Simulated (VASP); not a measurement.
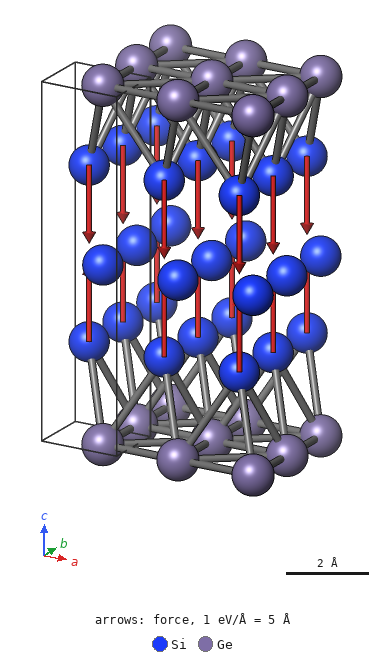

Starting geometry of crystalline Si$_{3}$Ge (a generated structure, set up in P-6m2) with the computed forces as red arrows. The picture is a ball-and-stick view of the cell of the calculation, repeated 3 × 3 × 1 with one cell outlined, seen slightly off an axis.

The run lets cell and atoms move.

Theory: VASP 6.6.1, Kohn-Sham DFT of a periodic cell, PBE, VASP PAW PBE potentials, recommended.

Input
```
SYSTEM = Si3Ge
PREC = Normal
ENCUT = 520
EDIFF = 1E-4
ISMEAR = 0
SIGMA = 0.15
LREAL = .FALSE.
LASPH = .TRUE.
NELM = 60
ALGO = Fast
ISIF = 3
LWAVE = .FALSE.
LCHARG = .FALSE.
GGA = PE
IBRION = 2
NSW = 24
EDIFFG = -0.08
```

Command:
```bash
cat potpaw_PBE.64/Si/POTCAR potpaw_PBE.64/Ge_d/POTCAR > POTCAR
mpirun -np 1 vasp_std > vasp.out
```

Q: Is this structure relaxed? If not, where do the atoms go?

A: It isn't relaxed: the largest force vector, on Si atoms, is 0.40 eV/Å. The atoms end up moving mostly along the starting forces (cosine between the two patterns 1.00). The largest moves relative to the cell, 0.074 Å, are those of Si atoms. Ge stays in place. The drawn cell changes as follows: a = b 2.740 → 2.780 Å (+1.4 %), c 8.984 → 9.489 Å (+5.6 %); the volume changes by +8.7 %. Among the contacts that change: Ge–Si 2.777 → 2.958 Å, Ge–Ge 2.740 → 2.780 Å. The space group stays P-6m2 (No. 187). The energy falls by 38.0 meV per atom in 9 geometry steps. The largest force component goes from 0.4 to 0.066 eV/Å. Pressure: 7.46 GPa at the start and −0.62 GPa at the end. It ran on 1 thread of Intel(R) Xeon(R) 6975P-C (Granite Rapids), on a shared host.

Timing: the PBE cell relaxation behind this (4 atoms in its input) took 28 s (wall time) on one MPI rank of Intel Xeon 6975P-C (Granite Rapids). The machine was shared with other jobs.

Follow-up:

The output of the VASP run above holds a warning:

```
Your highest band is occupied at some k-points! Unless you are
performing a calculation for an insulator or semiconductor, without
unoccupied bands, you have included TOO FEW BANDS!! Please increase
the parameter NBANDS in file INCAR to ensure that the highest band
is unoccupied at all k-points. It is always recommended to include
a few unoccupied bands to accelerate the convergence of
molecular-dynamics runs (even for insulators or semiconductors),
since the presence of unoccupied bands improves wavefunction
prediction and helps to suppress 'band-crossings'.
```

With 17 bands the highest one wasn't always empty. A run without an empty band can't tell whether further states should be occupied, and if they should, its results are off.

So the calculation was run again with this line in the INCAR, and nothing else changed:

```
NBANDS = 24
```

The warning no longer appears.

|  | first run | second run |
| --- | --- | --- |
| relaxed length of the first cell vector (Å) | 2.780 | 2.777 |
| relaxed length of the third cell vector (Å) | 9.489 | 9.429 |

The relaxed cell differs a little between the runs, which may also reflect where each relaxation stopped. The table's cell vectors are those of the input file, which needn't be the axes named or drawn above.

Both runs used VASP 6.6.1, the later one in a build with local bug fixes that don't change this comparison. The second took 35 s on one core of an Intel Xeon 6975P-C, on a shared host.
